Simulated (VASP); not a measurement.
# CdTe in VASP: a series of runs, part 2 of 3

VASP 6.6.1. The steps go on from the part before.

## (3) Work function, PBEsol

This run uses another cell than the one above, of 38.60 Å³/atom, from an earlier calculation that isn't shown.

INCAR reads:

```
  PREC = Accurate
  ENCUT = 520
  EDIFF = 1E-6
  ISMEAR = 0
  SIGMA = 0.05
  LREAL = False
  LASPH = True
  NELM = 80
  ALGO = Fast
  ISIF = 2
  LWAVE = False
  LCHARG = True
  LDIPOL = True
  IDIPOL = 3
  DIPOL = 0.5 0.5 0.500
  GGA = PS
  LVHAR = True
  LVACPOTAV = True
  KPAR = 8
```

KPOINTS reads:

```
regular mesh
0
Gamma
  4 6 1
```

POSCAR reads:

```
CdTe
1.0
    6.4100000000      0.0000000000      0.0000000000
    0.0000000000      4.5325544670      0.0000000000
    0.0000000000      0.0000000000     18.5976633992
Cd Te
7 7
Direct
    0.5000000000      0.5000000000      0.1344254892
    0.0000000000      0.0000000000      0.2562836593
    0.5000000000      0.5000000000      0.3781418297
    0.0000000000      0.0000000000      0.5000000000
    0.5000000000      0.5000000000      0.6218581703
    0.0000000000      0.0000000000      0.7437163407
    0.5000000000      0.5000000000      0.8655745108
    0.7500000000      0.0000000000      0.1344254892
    0.2500000000      0.5000000000      0.2562836593
    0.7500000000      0.0000000000      0.3781418297
    0.2500000000      0.5000000000      0.5000000000
    0.7500000000      0.0000000000      0.6218581703
    0.2500000000      0.5000000000      0.7437163407
    0.7500000000      0.0000000000      0.8655745108
```

Potentials or basis: VASP PAW PBE potentials, release 64 (Cd, Te).

The run is started by

```
$ cat potpaw_PBE.64/Cd/POTCAR potpaw_PBE.64/Te/POTCAR > POTCAR
$ mpirun -np 8 vasp_std > vasp.out
```

OUTCAR:

```text
PREC = Accurate
   ENCUT = 520
   EDIFF = 1E-6
   ISMEAR = 0
   LREAL = False
   LASPH = True
   NELM = 80
   ISIF = 2
   GGA = PS

 ion  position               nearest neighbor table
   1  0.500  0.500  0.134-   9 2.78   8 2.78   8 2.78
   2  0.000  0.000  0.256-   8 2.78   9 2.78   9 2.78  10 2.78
   3  0.500  0.500  0.378-  10 2.78  10 2.78  11 2.78   9 2.78
   4  0.000  0.000  0.500-  11 2.78  11 2.78  12 2.78  10 2.78
   5  0.500  0.500  0.622-  12 2.78  12 2.78  11 2.78  13 2.78
   6  0.000  0.000  0.744-  14 2.78  13 2.78  13 2.78  12 2.78
   7  0.500  0.500  0.866-  13 2.78  14 2.78  14 2.78
   8  0.750  0.000  0.134-   2 2.78   1 2.78   1 2.78
   9  0.250  0.500  0.256-   1 2.78   2 2.78   2 2.78   3 2.78
  10  0.750  0.000  0.378-   3 2.78   3 2.78   4 2.78   2 2.78
  11  0.250  0.500  0.500-   4 2.78   4 2.78   5 2.78   3 2.78
  12  0.750  0.000  0.622-   5 2.78   5 2.78   4 2.78   6 2.78
  13  0.250  0.500  0.744-   7 2.78   6 2.78   6 2.78   5 2.78
  14  0.750  0.000  0.866-   6 2.78   7 2.78   7 2.78

  LATTYP: Found a simple orthorhombic cell.
 ALAT       =     4.5325544670
 B/A-ratio  =     1.4142135625
 C/A-ratio  =     4.1031307036

  Lattice vectors:

 A1 = (   0.0000000000,  -4.5325544670,   0.0000000000)
 A2 = (   6.4100000000,   0.0000000000,   0.0000000000)
 A3 = (   0.0000000000,   0.0000000000,  18.5976633992)

Analysis of symmetry for initial positions (statically):
=====================================================================
 Subroutine PRICEL returns:
 Original cell was already a primitive cell.

 Routine SETGRP: Setting up the symmetry group for a
 simple orthorhombic supercell.

 Subroutine GETGRP returns: Found  4 space group operations
 (whereof  4 operations were pure point group operations)
 out of a pool of  8 trial point group operations.
[... 161 lines left out ...]
  volume of cell :      540.33
 maximum number of plane-waves:     14619
 NGX is ok and might be reduce to    48
   NGX = 23   NGY = 17   NGZ = 69

 dipolmoment           0.000000      0.000000     -0.000000 electrons x Angstroem

 number of electron     126.0000021 magnetization

 dipolmoment           0.000000      0.000000      0.000000 electrons x Angstroem

 Free energy of the ion-electron system (eV)
  ---------------------------------------------------
  entropy T*S    EENTRO =        -0.00000000
  ext. energy  EPLUGINS =         0.00000000
  ---------------------------------------------------
  free energy    TOTEN  =       -36.42633379 eV

  energy without entropy =      -36.42633379  energy(sigma->0) =      -36.42633379

 E-fermi :   1.6392     XC(G=0):  -8.0112

 val. band max:        1.4043525576   @ k =   0.0000   0.0000   0.0000
 cond. band min:       2.0276011996   @ k =   0.0000   0.0000   0.0000
 fundamental gap:      0.6232486420
 Fermi energy:         1.6392065698

 k-point     1 :       0.0000    0.0000    0.0000
  band No.  band energies     occupation
      1      -9.9404      2.00000
      2      -9.8021      2.00000
      3      -9.6486      2.00000
      4      -9.4703      2.00000
      5      -9.4259      2.00000
      6      -9.0276      2.00000
[... 925 lines left out ...]
     74       6.0487      0.00000
     75       6.2491      0.00000

------------------------ aborting loop because EDIFF is reached ----------------------------------------

  FORCE on cell =-STRESS in cart. coord.  units (eV):
  Direction    XX          YY          ZZ          XY          YZ          ZX
  --------------------------------------------------------------------------------------
  -------------------------------------------------------------------------------------
  Total        2.7072783      3.0505650      4.7669863      0.0000000      0.0000000      0.0000000
  in kB        8.0275689      9.0454759     14.1349749      0.0000000      0.0000000      0.0000000
  external PRESSURE =      10.4026732 kB  Pullay stress =       0.0000000 kB

 VOLUME and BASIS-vectors are now :
 -----------------------------------------------------------------------------
  energy-cutoff  :      520.00
  volume of cell :      540.33
      direct lattice vectors                 reciprocal lattice vectors
     6.410000000  0.000000000  0.000000000     0.156006240  0.000000000  0.000000000
     0.000000000  4.532554467  0.000000000     0.000000000  0.220626141  0.000000000
     0.000000000  0.000000000 18.597663399     0.000000000  0.000000000  0.053770196

 POSITION                                       TOTAL-FORCE (eV/Angst)
 -----------------------------------------------------------------------------------
      3.20500      2.26628      2.50000         0.669286     -0.000000      0.645034
      0.00000      0.00000      4.76628        -0.174485      0.000000      0.023984
      3.20500      2.26628      7.03255         0.128091     -0.000000      0.044982
      0.00000      0.00000      9.29883        -0.067257     -0.000000      0.000000
      3.20500      2.26628     11.56511         0.128091     -0.000000     -0.044982
      0.00000      0.00000     13.83139        -0.174485     -0.000000     -0.023984
      3.20500      2.26628     16.09766         0.669286     -0.000000     -0.645034
      4.80750      0.00000      2.50000        -0.232851     -0.000000     -0.858153
      1.60250      2.26628      4.76628        -0.314649      0.000000     -0.235169
      4.80750      0.00000      7.03255        -0.026329     -0.000000      0.074103
      1.60250      2.26628      9.29883        -0.030870     -0.000000      0.000000
      4.80750      0.00000     11.56511        -0.026329     -0.000000     -0.074103
      1.60250      2.26628     13.83139        -0.314649      0.000000      0.235169
      4.80750      0.00000     16.09766        -0.232851     -0.000000      0.858153
 -----------------------------------------------------------------------------------
    total drift:                                0.001803     -0.000000      0.000000

  FREE ENERGIE OF THE ION-ELECTRON SYSTEM (eV)
  ---------------------------------------------------
  free  energy   TOTEN  =       -36.4263337917 eV

  energy  without entropy=      -36.4263337917  energy(sigma->0) =      -36.42633379
```

OSZICAR:

```text
N       E                     dE             d eps       ncg     rms          rms(c)
DAV:   1     0.835243075071E+03    0.83524E+03   -0.55049E+04  1800   0.144E+03
DAV:   2     0.174124916242E+02   -0.81783E+03   -0.79147E+03  1996   0.337E+02
DAV:   3    -0.375326348293E+02   -0.54945E+02   -0.54530E+02  2045   0.846E+01
DAV:   4    -0.387806488940E+02   -0.12480E+01   -0.12452E+01  2112   0.109E+01
DAV:   5    -0.388082553138E+02   -0.27606E-01   -0.27600E-01  2189   0.175E+00    0.150E+01
RMM:   6    -0.366416778962E+02    0.21666E+01   -0.50800E+00  1803   0.788E+00    0.118E+01
RMM:   7    -0.364410436021E+02    0.20063E+00   -0.23013E+00  1880   0.329E+00    0.344E+00
RMM:   8    -0.364245406165E+02    0.16503E-01   -0.14648E-01  1983   0.145E+00    0.112E+00
RMM:   9    -0.364235142831E+02    0.10263E-02   -0.25488E-02  1993   0.482E-01    0.529E-01
RMM:  10    -0.364248855485E+02   -0.13713E-02   -0.54581E-03  2083   0.210E-01    0.141E-01
RMM:  11    -0.364259302738E+02   -0.10447E-02   -0.11923E-03  2053   0.988E-02    0.773E-02
RMM:  12    -0.364261493869E+02   -0.21911E-03   -0.39854E-04  2074   0.579E-02    0.384E-02
RMM:  13    -0.364262264738E+02   -0.77087E-04   -0.97428E-05  2119   0.260E-02    0.311E-02
RMM:  14    -0.364263320552E+02   -0.10558E-03   -0.12727E-04  2096   0.291E-02    0.334E-02
RMM:  15    -0.364263325043E+02   -0.44909E-06   -0.38306E-05  2052   0.188E-02    0.953E-03
RMM:  16    -0.364263336377E+02   -0.11335E-05   -0.14048E-05  1671   0.773E-03    0.508E-03
RMM:  17    -0.364263337917E+02   -0.15392E-06   -0.15654E-06  1347   0.312E-03
   1 F= -.36426334E+02 E0= -.36426334E+02  d E =-.308093E-12
```

Wall time 2.3 min (8 MPI ranks of Intel Xeon Platinum 8488C (Sapphire Rapids), shared host); peak memory 0.74 GiB.

Results:

```yaml
Free_energy: -36.4263 eV
Largest_force: 0.930 eV/Å
Band_gap_on_the_k_mesh: 0.62 eV, direct
```

Forces on the atoms (eV/Å):
```
Cd   0.669  0.000  0.645
Cd  -0.174  0.000  0.024
Cd   0.128  0.000  0.045
Cd  -0.067  0.000  0.000
Cd   0.128  0.000 -0.045
Cd  -0.174  0.000 -0.024
Cd   0.669  0.000 -0.645
Te  -0.233  0.000 -0.858
Te  -0.315  0.000 -0.235
Te  -0.026  0.000  0.074
Te  -0.031  0.000  0.000
Te  -0.026  0.000 -0.074
Te  -0.315  0.000  0.235
Te  -0.233  0.000  0.858
```

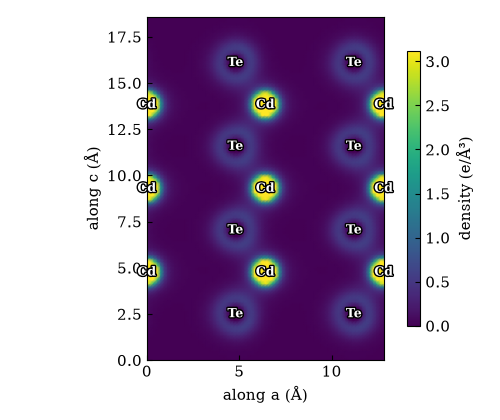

Electron density as the program wrote it (valence pseudo-density with compensation charges) in the ac plane at y = 0.000 (fractional), which holds Cd and Te.

Caveat: the PAW data sets were made with another functional, which shifts forces and pressure a little; spin-orbit coupling is left out, which moves the levels of the heavy elements.

## (4) Work function, PBEsol

This run uses another cell than the one above, of 48.97 Å³/atom, from an earlier calculation that isn't shown.

INCAR is that of step 3.

KPOINTS is that of step 3.

POSCAR reads:

```
CdTe
1.0
    6.4100000000      0.0000000000      0.0000000000
    0.0000000000      4.5325544670      0.0000000000
    0.0000000000      0.0000000000     23.5976633992
Cd Te
7 7
Direct
    0.5000000000      0.5000000000      0.2118853852
    0.0000000000      0.0000000000      0.3079235901
    0.5000000000      0.5000000000      0.4039617950
    0.0000000000      0.0000000000      0.5000000000
    0.5000000000      0.5000000000      0.5960382050
    0.0000000000      0.0000000000      0.6920764099
    0.5000000000      0.5000000000      0.7881146148
    0.7500000000      0.0000000000      0.2118853852
    0.2500000000      0.5000000000      0.3079235901
    0.7500000000      0.0000000000      0.4039617950
    0.2500000000      0.5000000000      0.5000000000
    0.7500000000      0.0000000000      0.5960382050
    0.2500000000      0.5000000000      0.6920764099
    0.7500000000      0.0000000000      0.7881146148
```

Potentials or basis: VASP PAW PBE potentials, release 64 (Cd, Te).

The run is started by

```
$ cat potpaw_PBE.64/Cd/POTCAR potpaw_PBE.64/Te/POTCAR > POTCAR
$ mpirun -np 8 vasp_std > vasp.out
```

OUTCAR:

```text
PREC = Accurate
   ENCUT = 520
   EDIFF = 1E-6
   ISMEAR = 0
   LREAL = False
   LASPH = True
   NELM = 80
   ISIF = 2
   GGA = PS

 ion  position               nearest neighbor table
   1  0.500  0.500  0.212-   9 2.78   8 2.78   8 2.78
   2  0.000  0.000  0.308-  10 2.78   8 2.78   9 2.78   9 2.78
   3  0.500  0.500  0.404-   9 2.78  10 2.78  10 2.78  11 2.78
   4  0.000  0.000  0.500-  11 2.78  11 2.78  12 2.78  10 2.78
   5  0.500  0.500  0.596-  13 2.78  12 2.78  12 2.78  11 2.78
   6  0.000  0.000  0.692-  12 2.78  14 2.78  13 2.78  13 2.78
   7  0.500  0.500  0.788-  13 2.78  14 2.78  14 2.78
   8  0.750  0.000  0.212-   2 2.78   1 2.78   1 2.78
   9  0.250  0.500  0.308-   3 2.78   1 2.78   2 2.78   2 2.78
  10  0.750  0.000  0.404-   2 2.78   3 2.78   3 2.78   4 2.78
  11  0.250  0.500  0.500-   4 2.78   4 2.78   5 2.78   3 2.78
[... 1167 lines left out ...]
     0.000000000  0.000000000 23.597663399     0.000000000  0.000000000  0.042377077

 POSITION                                       TOTAL-FORCE (eV/Angst)
 -----------------------------------------------------------------------------------
      3.20500      2.26628      5.00000         0.658087     -0.000000      0.627657
      0.00000      0.00000      7.26628        -0.173056     -0.000000      0.021790
      3.20500      2.26628      9.53255         0.125874     -0.000000      0.043764
      0.00000      0.00000     11.79883        -0.068712     -0.000000     -0.000000
      3.20500      2.26628     14.06511         0.125874     -0.000000     -0.043764
      0.00000      0.00000     16.33139        -0.173056     -0.000000     -0.021790
      3.20500      2.26628     18.59766         0.658087     -0.000000     -0.627657
      4.80750      0.00000      5.00000        -0.229855     -0.000000     -0.851801
      1.60250      2.26628      7.26628        -0.310921      0.000000     -0.231934
      4.80750      0.00000      9.53255        -0.020967     -0.000000      0.069092
      1.60250      2.26628     11.79883        -0.029613     -0.000000     -0.000000
      4.80750      0.00000     14.06511        -0.020967     -0.000000     -0.069092
      1.60250      2.26628     16.33139        -0.310921      0.000000      0.231934
      4.80750      0.00000     18.59766        -0.229855     -0.000000      0.851801
 -----------------------------------------------------------------------------------
    total drift:                                0.002271      0.000000      0.000000

  FREE ENERGIE OF THE ION-ELECTRON SYSTEM (eV)
  ---------------------------------------------------
  free  energy   TOTEN  =       -36.4612583402 eV

  energy  without entropy=      -36.4612583402  energy(sigma->0) =      -36.46125834

 vacuum level on the upper side and lower side of the slab         4.942         4.942
```

Run time: 3.8 min. Hardware: 8 MPI ranks of Intel Xeon Platinum 8488C (Sapphire Rapids), shared host; peak memory 0.9 GiB.

What came out:

- Free energy: -36.4613 eV
- Largest force: 0.909 eV/Å
- Band gap on the k mesh: 0.76 eV, direct
- Ionisation potential of the upper face: 4.87 eV

Forces in eV/Å, atoms in the order of the input:
```
Cd   0.658  0.000  0.628
Cd  -0.173  0.000  0.022
Cd   0.126  0.000  0.044
Cd  -0.069  0.000  0.000
Cd   0.126  0.000 -0.044
Cd  -0.173  0.000 -0.022
Cd   0.658  0.000 -0.628
Te  -0.230  0.000 -0.852
Te  -0.311  0.000 -0.232
Te  -0.021  0.000  0.069
Te  -0.030  0.000  0.000
Te  -0.021  0.000 -0.069
Te  -0.311  0.000  0.232
Te  -0.230  0.000  0.852
```

Levels at points of the mesh, in eV from the valence-band top:
| k point | band 59 | band 60 | band 61 | band 62 | band 63 | band 64 | band 65 | band 66 | band 67 | band 68 |
| --- | --- | --- | --- | --- | --- | --- | --- | --- | --- | --- |
| (0.00, 0.00, 0.00) | -0.33 | -0.16 | -0.14 | -0.09 | 0.00 | 0.76 | 1.40 | 2.25 | 2.59 | 2.83 |
| (0.50, 0.00, 0.00) | -0.90 | -0.59 | -0.58 | -0.46 | -0.42 | 1.47 | 1.50 | 2.16 | 2.18 | 2.68 |
| (0.00, 0.50, 0.00) | -1.62 | -1.30 | -1.25 | -0.57 | -0.42 | 1.73 | 1.84 | 2.62 | 2.78 | 2.82 |
| (0.50, 0.50, 0.00) | -1.14 | -1.00 | -0.97 | -0.62 | -0.37 | 1.25 | 1.61 | 2.39 | 2.88 | 3.26 |

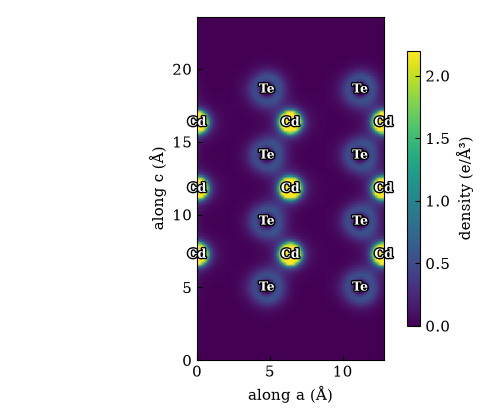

Electron density as the program wrote it (valence pseudo-density with compensation charges) in the ac plane at y = 0.000 (fractional), which holds Cd and Te.

Caveat: the PAW data sets were made with another functional, which shifts forces and pressure a little; spin-orbit coupling is left out, which moves the levels of the heavy elements. A k mesh can miss the band edges.

(Continued in part 3 of 3.)

Checking the settings:

The output of one of the VASP runs behind these results (CdTe, PBEsol, 4×6×1 mesh) holds a warning:

```
The minimum charge density times volume of the cell along the axis
of the dipole correction is larger 1E-1, which could mean that your
workfunction is not accurate as there is no field free region in
your cell. Please consider either increasing the size of your cell
along the dipole correction (vacuum dimension) or perhaps
increasing the precision of your calculation.
```

The vacuum is too thin. The density hasn't died away where the dipole correction puts its step in the potential, so the correction isn't reliable.

The run was repeated with 8 Å more vacuum around the slab, and nothing else changed.

The warning no longer appears.

|  | first run | second run |
| --- | --- | --- |
| gap on the k mesh (eV) | 0.62 | 0.76 |
| energy per atom, σ → 0 (eV) | -2.6019 | -2.6043 |
| largest force on an atom (eV/Å) | 0.930 | 0.909 |

With the change the gap rises by 0.14 eV and the energy per atom falls by 0.0024 eV. As far as this setting goes, the second run's values are the better ones. The other settings are as before, and weren't tested. A separate warning, that VASP found no points to average the vacuum level over, does appear in the second run's output, so the level should be checked against the potential. The second run is a new one, and none of those above.

Both runs used VASP 6.6.1, the later one in a build with local bug fixes that don't change this comparison. The second took 24 min on one core of an Intel Xeon 6975P-C, on a shared host.
